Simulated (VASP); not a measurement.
## AlGaN$_{2}$: geometry relaxation (part 4 of 5)

Continued. System: AlGaN$_{2}$ (P1, 16 atoms in the cell). Method: Kohn-Sham DFT of a periodic cell, LDA, VASP PAW LDA potentials, recommended, no spin polarisation (VASP 6.6.1); cutoff 300 eV, 3×3×3 k-mesh, Gaussian smearing of 0.02 eV. 

Geometry of the input (Å; fractional positions):
```
3.1669  0.0000  5.0784
3.1669  0.0000  -5.0784
-3.1669  5.4852  0.0000
Ga 0.0830  0.5837  0.1667
Ga 0.5830  0.0837  0.1667
Ga 0.1663  0.1670  0.3333
Ga 0.1663  0.1670  0.8333
Al 0.0830  0.5837  0.6667
Al 0.5830  0.0837  0.6667
Al 0.6663  0.6670  0.3333
Al 0.6663  0.6670  0.8333
N  0.2737  0.3930  0.1667
N  0.2737  0.3930  0.6667
N  0.7737  0.8930  0.1667
N  0.7737  0.8930  0.6667
N  0.3570  0.9763  0.3333
N  0.8570  0.4763  0.3333
N  0.3570  0.9763  0.8333
N  0.8570  0.4763  0.8333
```

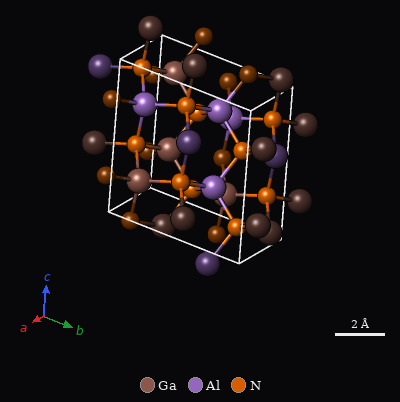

Figure 1. The starting structure (ball-and-stick view of the cell of the calculation, seen slightly off an axis; neighbours outside the cell are drawn fainter).

Parts of OUTCAR, continued:
```
 -----------------------------------------------------------------------------------
      1.52181      0.87438     -2.47357        -0.002977     -0.005525     -0.005309
      1.53182      0.88139      2.48630         0.001816     -0.004215     -0.000159
      0.00147      1.77372      0.00811         0.002708      0.001381     -0.000385
     -1.52724      4.39936      0.00962         0.000216      0.001788      0.002446
     -0.00644      3.52758     -2.48009        -0.001815      0.005383     -0.003656
      0.00283      3.53442      2.47999         0.000880      0.009367      0.004171
      3.05519      1.77056     -0.00210         0.001607      0.004140     -0.004889
      1.52577      4.39804     -0.00245         0.002470      0.000264     -0.000116
      1.55306      0.89216     -0.58194        -0.000246     -0.000897     -0.000162
      0.02448      3.54545     -0.63726         0.001466     -0.000543      0.002375
      4.55768      0.86297     -0.55223        -0.000164     -0.001921      0.000845
      3.02799      3.51297     -0.60718        -0.001215     -0.000926      0.001750
      3.05798      1.79836     -3.04191        -0.001163     -0.001382     -0.000247
      3.05171      1.79559      1.84439        -0.001132     -0.000243      0.001509
      1.52967      4.37402     -3.03269        -0.000662     -0.002508      0.000197
      1.52266      4.37107      1.85336        -0.001788     -0.004163      0.001632
 -----------------------------------------------------------------------------------
    total drift:                               -0.000233     -0.000580     -0.001276

  FREE ENERGIE OF THE ION-ELECTRON SYSTEM (eV)
  ---------------------------------------------------
  free  energy   TOTEN  =      -122.8073312283 eV

  energy  without entropy=     -122.8073312283  energy(sigma->0) =     -122.80733123

--------------------------------------- Ionic step       20  -------------------------------------------

 number of electron     103.9999970 magnetization

 Free energy of the ion-electron system (eV)
  ---------------------------------------------------
  Ewald energy   TEWEN  =     -7035.04622468
  -Hartree energ DENC   =     -3178.80949819
  -exchange      EXHF   =         0.00000000
  -V(xc)+E(xc)   XCENC  =       254.11673091
  PAW double counting   =     13202.24528821   -14455.88079893
  entropy T*S    EENTRO =        -0.00000000
  eigenvalues    EBANDS =      -221.31892733
  Solvation  Ediel_sol  =         0.00000000
  ext. energy  EPLUGINS =         0.00000000
  ---------------------------------------------------
  free energy    TOTEN  =      -122.80733949 eV

  energy without entropy =     -122.80733949  energy(sigma->0) =     -122.80733949

 E-fermi :   6.5872     XC(G=0): -12.1601     alpha+bet :-15.9407

 val. band max:        6.4533498095   @ k =   0.0000   0.0000   0.0000
 cond. band min:      10.0786491720   @ k =   0.0000   0.0000   0.0000
 fundamental gap:      3.6252993624
 Fermi energy:         6.5872164336

 k-point     1 :       0.0000    0.0000    0.0000
  band No.  band energies     occupation
      1      -9.7656      2.00000
      2      -8.4573      2.00000
      3      -8.3786      2.00000
      4      -8.1272      2.00000
      5      -8.1022      2.00000
      6      -8.0122      2.00000
      7      -7.7614      2.00000
      8      -7.5521      2.00000
      9      -6.7504      2.00000
     10      -6.7093      2.00000
     11      -6.7018      2.00000
     12      -6.6760      2.00000
     13      -6.6307      2.00000
     14      -6.6112      2.00000
     15      -6.5934      2.00000
     16      -6.5381      2.00000
     17      -6.5183      2.00000
     18      -6.5063      2.00000
     19      -6.4673      2.00000
     20      -6.4365      2.00000
     21      -6.3969      2.00000
     22      -5.9735      2.00000
     23      -5.8399      2.00000
     24      -5.5540      2.00000
     25      -5.4352      2.00000
     26      -5.3826      2.00000
     27      -5.1528      2.00000
     28      -4.9339      2.00000
     29      -0.8089      2.00000
     30      -0.5532      2.00000
     31      -0.3692      2.00000
     32      -0.0262      2.00000
     33       0.2478      2.00000
     34       0.3129      2.00000
     35       1.5157      2.00000
     36       2.3566      2.00000
     37       3.7821      2.00000
     38       4.1520      2.00000
     39       4.4776      2.00000
     40       4.5146      2.00000
     41       4.5683      2.00000
     42       4.6106      2.00000
     43       4.6459      2.00000
     44       4.7001      2.00000
     45       4.7410      2.00000
     46       4.8672      2.00000
     47       5.3537      2.00000
     48       5.4417      2.00000
     49       5.5865      2.00000
     50       6.3406      2.00000
     51       6.3950      2.00000
     52       6.4533      2.00000
     53      10.0786      0.00000
     54      11.3064      0.00000
     55      11.4261      0.00000
     56      11.4677      0.00000
     57      11.7063      0.00000
     58      11.9664      0.00000
     59      12.3124      0.00000
     60      12.4954      0.00000
     61      13.8789      0.00000
     62      14.5528      0.00000

 k-point     2 :       0.3333    0.0000   -0.0000
  band No.  band energies     occupation
      1      -9.3320      2.00000
      2      -8.4737      2.00000
      3      -8.4460      2.00000
      4      -8.3195      2.00000
      5      -8.0858      2.00000
      6      -8.0180      2.00000
      7      -7.8605      2.00000
      8      -7.6029      2.00000
      9      -6.7325      2.00000
     10      -6.7093      2.00000
     11      -6.6790      2.00000
     12      -6.6694      2.00000
     13      -6.6280      2.00000
     14      -6.6128      2.00000
     15      -6.5911      2.00000
     16      -6.5675      2.00000
     17      -6.5363      2.00000
     18      -6.5081      2.00000
     19      -6.4788      2.00000
     20      -6.4502      2.00000
     21      -6.4167      2.00000
     22      -6.2014      2.00000
     23      -5.9897      2.00000
     24      -5.8786      2.00000
     25      -5.5266      2.00000
     26      -5.3955      2.00000
     27      -5.2384      2.00000
     28      -4.9079      2.00000
     29       0.0073      2.00000
     30       0.1035      2.00000
     31       0.3777      2.00000
     32       0.6787      2.00000
     33       0.9766      2.00000
     34       1.4601      2.00000
     35       1.6441      2.00000
     36       2.5670      2.00000
     37       2.8024      2.00000
     38       3.1779      2.00000
     39       3.3377      2.00000
     40       3.8596      2.00000
     41       3.9110      2.00000
     42       4.1773      2.00000
     43       4.3918      2.00000
     44       4.4456      2.00000
     45       4.6477      2.00000
     46       4.8419      2.00000
     47       5.0412      2.00000
     48       5.1448      2.00000
     49       5.3159      2.00000
     50       5.3401      2.00000
     51       6.0214      2.00000
     52       6.1137      2.00000
     53      11.4897      0.00000
     54      11.7501      0.00000
     55      12.1459      0.00000
     56      12.2661      0.00000
     57      12.7704      0.00000
     58      13.2339      0.00000
     59      13.5246      0.00000
     60      13.6321      0.00000
     61      14.5822      0.00000
     62      14.7193      0.00000

 k-point     3 :       0.0000    0.3333   -0.3333
  band No.  band energies     occupation
      1      -9.3272      2.00000
      2      -8.5358      2.00000
      3      -8.4369      2.00000
      4      -8.2218      2.00000
      5      -8.1522      2.00000
      6      -7.9867      2.00000
      7      -7.7916      2.00000
      8      -7.6789      2.00000
      9      -6.7296      2.00000
     10      -6.6970      2.00000
     11      -6.6862      2.00000
     12      -6.6661      2.00000
     13      -6.6342      2.00000
     14      -6.5923      2.00000
     15      -6.5769      2.00000
     16      -6.5459      2.00000
     17      -6.5347      2.00000
     18      -6.5005      2.00000
     19      -6.4984      2.00000
     20      -6.4696      2.00000
     21      -6.4375      2.00000
     22      -6.2415      2.00000
     23      -6.0606      2.00000
     24      -5.7253      2.00000
     25      -5.6325      2.00000
     26      -5.3685      2.00000
     27      -5.1621      2.00000
     28      -4.9914      2.00000
     29      -0.0534      2.00000
     30       0.2423      2.00000
     31       0.4211      2.00000
     32       0.6629      2.00000
     33       0.9187      2.00000
     34       1.3844      2.00000
     35       1.7277      2.00000
     36       2.5632      2.00000
     37       2.8459      2.00000
     38       3.1327      2.00000
     39       3.3412      2.00000
     40       3.8056      2.00000
     41       3.8946      2.00000
     42       4.2042      2.00000
     43       4.3819      2.00000
     44       4.5089      2.00000
     45       4.6256      2.00000
     46       4.8124      2.00000
     47       5.0456      2.00000
     48       5.1880      2.00000
     49       5.3253      2.00000
     50       5.3497      2.00000
     51       5.9923      2.00000
     52       6.1100      2.00000
     53      11.5758      0.00000
     54      11.6659      0.00000
     55      12.1849      0.00000
     56      12.2350      0.00000
     57      12.7069      0.00000
     58      13.2426      0.00000
     59      13.5080      0.00000
     60      13.6037      0.00000
     61      14.4601      0.00000
     62      14.8126      0.00000

 k-point     4 :       0.0000   -0.3333    0.0000
  band No.  band energies     occupation
      1      -9.3284      2.00000
      2      -8.5608      2.00000
      3      -8.3905      2.00000
      4      -8.1878      2.00000
      5      -8.1506      2.00000
      6      -8.0915      2.00000
      7      -7.7702      2.00000
      8      -7.6658      2.00000
      9      -6.7297      2.00000
     10      -6.6999      2.00000
     11      -6.6921      2.00000
     12      -6.6773      2.00000
     13      -6.6385      2.00000
     14      -6.6090      2.00000
     15      -6.5683      2.00000
     16      -6.5508      2.00000
     17      -6.5305      2.00000
     18      -6.5183      2.00000
     19      -6.4793      2.00000
     20      -6.4500      2.00000
     21      -6.4246      2.00000
     22      -6.2685      2.00000
     23      -5.9612      2.00000
     24      -5.7260      2.00000
     25      -5.6124      2.00000
     26      -5.4991      2.00000
     27      -5.1677      2.00000
     28      -4.9050      2.00000
     29      -0.0065      2.00000
     30       0.0454      2.00000
     31       0.4473      2.00000
     32       0.7011      2.00000
     33       0.9904      2.00000
     34       1.4450      2.00000
     35       1.6177      2.00000
     36       2.5794      2.00000
     37       2.8906      2.00000
     38       3.1292      2.00000
     39       3.2867      2.00000
     40       3.8538      2.00000
     41       3.9072      2.00000
     42       4.1862      2.00000
     43       4.3708      2.00000
     44       4.4764      2.00000
     45       4.6350      2.00000
     46       4.8651      2.00000
     47       4.9831      2.00000
     48       5.1728      2.00000
     49       5.2868      2.00000
     50       5.3517      2.00000
     51       6.0219      2.00000
     52       6.1401      2.00000
     53      11.5821      0.00000
     54      11.6813      0.00000
     55      12.1794      0.00000
     56      12.2748      0.00000
     57      12.6793      0.00000
     58      13.2715      0.00000
     59      13.4663      0.00000
     60      13.6794      0.00000
     61      14.4875      0.00000
     62      14.8733      0.00000

 k-point     5 :      -0.3333    0.0000    0.3333
  band No.  band energies     occupation
      1      -9.3280      2.00000
      2      -8.5490      2.00000
      3      -8.3912      2.00000
      4      -8.2111      2.00000
      5      -8.1636      2.00000
      6      -8.0228      2.00000
      7      -7.8779      2.00000
      8      -7.5862      2.00000
      9      -6.7186      2.00000
     10      -6.7094      2.00000
     11      -6.6763      2.00000
     12      -6.6644      2.00000
     13      -6.6409      2.00000
     14      -6.5935      2.00000
     15      -6.5742      2.00000
     16      -6.5588      2.00000
     17      -6.5339      2.00000
     18      -6.5099      2.00000
     19      -6.4820      2.00000
     20      -6.4625      2.00000
     21      -6.4416      2.00000
     22      -6.2539      2.00000
     23      -5.9192      2.00000
     24      -5.8133      2.00000
     25      -5.6698      2.00000
     26      -5.4646      2.00000
     27      -5.1672      2.00000
     28      -4.8905      2.00000
     29      -0.0436      2.00000
     30       0.2160      2.00000
     31       0.3720      2.00000
     32       0.7146      2.00000
     33       0.9453      2.00000
     34       1.3349      2.00000
     35       1.7089      2.00000
     36       2.5863      2.00000
     37       2.8775      2.00000
     38       3.1258      2.00000
     39       3.3529      2.00000
     40       3.8440      2.00000
     41       3.8661      2.00000
     42       4.1988      2.00000
     43       4.3616      2.00000
     44       4.5065      2.00000
     45       4.6396      2.00000
     46       4.8604      2.00000
     47       5.0279      2.00000
     48       5.1870      2.00000
     49       5.2996      2.00000
     50       5.3556      2.00000
     51       6.0018      2.00000
     52       6.0844      2.00000
     53      11.5652      0.00000
     54      11.6507      0.00000
     55      12.1777      0.00000
     56      12.2960      0.00000
     57      12.6605      0.00000
     58      13.2353      0.00000
     59      13.4835      0.00000
     60      13.6462      0.00000
     61      14.6228      0.00000
     62      14.7177      0.00000

 [... the levels of 8 k-points are left out ...]

 k-point    14 :      -0.3333   -0.3333    0.3333
  band No.  band energies     occupation
      1      -8.8969      2.00000
      2      -8.5508      2.00000
      3      -8.4663      2.00000
      4      -8.2475      2.00000
      5      -8.2110      2.00000
      6      -8.1373      2.00000
      7      -7.8757      2.00000
      8      -7.6986      2.00000
      9      -6.7159      2.00000
     10      -6.6892      2.00000
     11      -6.6811      2.00000
     12      -6.6636      2.00000
     13      -6.6379      2.00000
     14      -6.5953      2.00000
     15      -6.5824      2.00000
     16      -6.5494      2.00000
     17      -6.5414      2.00000
     18      -6.5093      2.00000
     19      -6.4788      2.00000
     20      -6.4657      2.00000
     21      -6.4268      2.00000
     22      -6.2777      2.00000
     23      -6.1505      2.00000
     24      -6.0127      2.00000
     25      -5.9438      2.00000
     26      -5.3977      2.00000
     27      -5.1597      2.00000
     28      -4.8627      2.00000
     29       0.4869      2.00000
     30       0.8056      2.00000
     31       1.2460      2.00000
     32       1.3222      2.00000
     33       1.5822      2.00000
     34       1.6989      2.00000
     35       2.0442      2.00000
     36       2.1620      2.00000
     37       2.4704      2.00000
     38       2.8086      2.00000
     39       3.4396      2.00000
     40       3.4725      2.00000
     41       3.5778      2.00000
     42       4.1451      2.00000
     43       4.2148      2.00000
     44       4.2650      2.00000
     45       4.3328      2.00000
     46       4.3863      2.00000
     47       4.7608      2.00000
     48       4.8045      2.00000
     49       4.8326      2.00000
     50       4.8613      2.00000
     51       5.4265      2.00000
     52       5.6567      2.00000
     53      11.3635      0.00000
     54      12.7392      0.00000
     55      12.7741      0.00000
     56      12.9613      0.00000
     57      13.1012      0.00000
     58      13.1899      0.00000
     59      13.9575      0.00000
     60      14.6197      0.00000
     61      14.7530      0.00000
     62      14.9660      0.00000

------------------------ aborting loop because EDIFF is reached ----------------------------------------

  FORCE on cell =-STRESS in cart. coord.  units (eV):
  Direction    XX          YY          ZZ          XY          YZ          ZX
  --------------------------------------------------------------------------------------
  Ewald   -2320.59098 -2613.79239 -2100.67513  -198.35756   -16.50383   -10.26182
  Hartree  1085.15194   815.07107  1278.58226  -180.41207   -11.99885    -7.48769
  E(xc)    -523.94911  -523.92309  -523.66539     0.02005    -0.03182    -0.01901
  Local    -284.25309   279.14387  -698.79149   378.86831    28.37089    17.66654
  n-local    33.97809    34.03062    30.41443    -0.00317    -0.18568    -0.12738
  augment   502.39165   502.44930   503.03891     0.01123     0.05712     0.03030
  Kinetic  1133.81059  1133.55346  1137.61689    -0.12959     0.29109     0.19886
  Fock        0.00000     0.00000     0.00000     0.00000     0.00000     0.00000
  -------------------------------------------------------------------------------------
  Total        0.0164877      0.0102299     -0.0021317     -0.0028034     -0.0010788     -0.0001945
  in kB        0.1655514      0.1027170     -0.0214039     -0.0281487     -0.0108325     -0.0019532
  external PRESSURE =       0.0822882 kB  Pullay stress =       0.0000000 kB

 VOLUME and BASIS-vectors are now :
 -----------------------------------------------------------------------------
  energy-cutoff  :      300.00
  volume of cell :      159.57
      direct lattice vectors                 reciprocal lattice vectors
     3.055469328  0.000016568  4.935293068     0.163668655  0.094547966  0.101293656
     3.055833528 -0.002196844 -4.935515964     0.163661281  0.094593639 -0.101323991
    -3.057539453  5.291401826  0.001304021     0.000067435  0.189024813 -0.000042384

 POSITION                                       TOTAL-FORCE (eV/Angst)
 -----------------------------------------------------------------------------------
      1.52164      0.87417     -2.47385        -0.000867     -0.001399     -0.000522
      1.53184      0.88127      2.48615        -0.000106     -0.000553      0.001527
      0.00169      1.77386      0.00816        -0.000446     -0.000213      0.000226
     -1.52706      4.39951      0.00968         0.000528      0.000186      0.001609
     -0.00649      3.52779     -2.48017        -0.000648     -0.001293      0.001789
      0.00288      3.53479      2.48010        -0.000321     -0.001781      0.001875
      3.05515      1.77072     -0.00236         0.000922      0.000399     -0.000412
      1.52581      4.39810     -0.00259         0.000154      0.000088      0.002488
      1.55299      0.89211     -0.58197         0.001792     -0.000274     -0.002778
      0.02452      3.54543     -0.63716         0.001340      0.001589     -0.001139
      4.55765      0.86298     -0.55204         0.000996     -0.000581     -0.000746
      3.02798      3.51305     -0.60693         0.000476      0.001384      0.000180
      3.05790      1.79843     -3.04157        -0.000966      0.000565      0.000491
      3.05156      1.79568      1.84438        -0.000973     -0.000219     -0.003032
      1.52968      4.37394     -3.03245        -0.000791      0.001132     -0.000296
      1.52255      4.37087      1.85329        -0.001089      0.000968     -0.001260
 -----------------------------------------------------------------------------------
    total drift:                               -0.000134     -0.000098     -0.001234

  FREE ENERGIE OF THE ION-ELECTRON SYSTEM (eV)
  ---------------------------------------------------
  free  energy   TOTEN  =      -122.8073394853 eV

  energy  without entropy=     -122.8073394853  energy(sigma->0) =     -122.80733949

 reached required accuracy - stopping structural energy minimisation
```

(Continued in part 5 of 5.)

Cost: the LDA cell relaxation behind this (16 atoms in its input) took 18 min (wall time) on one MPI rank of Intel Xeon Platinum 8488C (Sapphire Rapids). Launch command: `mpirun -np 1 vasp_std > vasp.out`. The host was shared with other jobs, which can slow a run.

Follow-up:

There is a fault in the input of the VASP run above. ENCUT = 300 eV lies below the default cutoff (ENMAX) of the N potential. An incomplete basis shows most in the stress, where it acts as a false pressure (Pulay stress), and so also in a relaxed cell. The usual choice for stresses is about 1.3 times the largest ENMAX.

The run was repeated with this line in the INCAR, and nothing else changed:

```
ENCUT = 520
```

|  | first run | second run |
| --- | --- | --- |
| relaxed volume per atom (Å³) | 9.97 | 10.68 |
| relaxed length of the first cell vector (Å) | 5.805 | 5.946 |
| relaxed length of the third cell vector (Å) | 6.111 | 6.247 |
| gap on the k mesh (eV) | 3.63 | 3.18 |

With the change the relaxed volume per atom grows by 0.71 Å³ (7.1 %) and the gap falls by 0.45 eV. As far as this setting goes, the second run's values are the better ones. The other settings and the input cell are as before, and weren't tested. The table's cell vectors are those of the input file, which needn't be the axes named or drawn above.

Both runs used VASP 6.6.1, the later one in a build with local bug fixes that don't change this comparison. The second took 21 min on one core of an Intel Xeon 6975P-C, on a shared host.
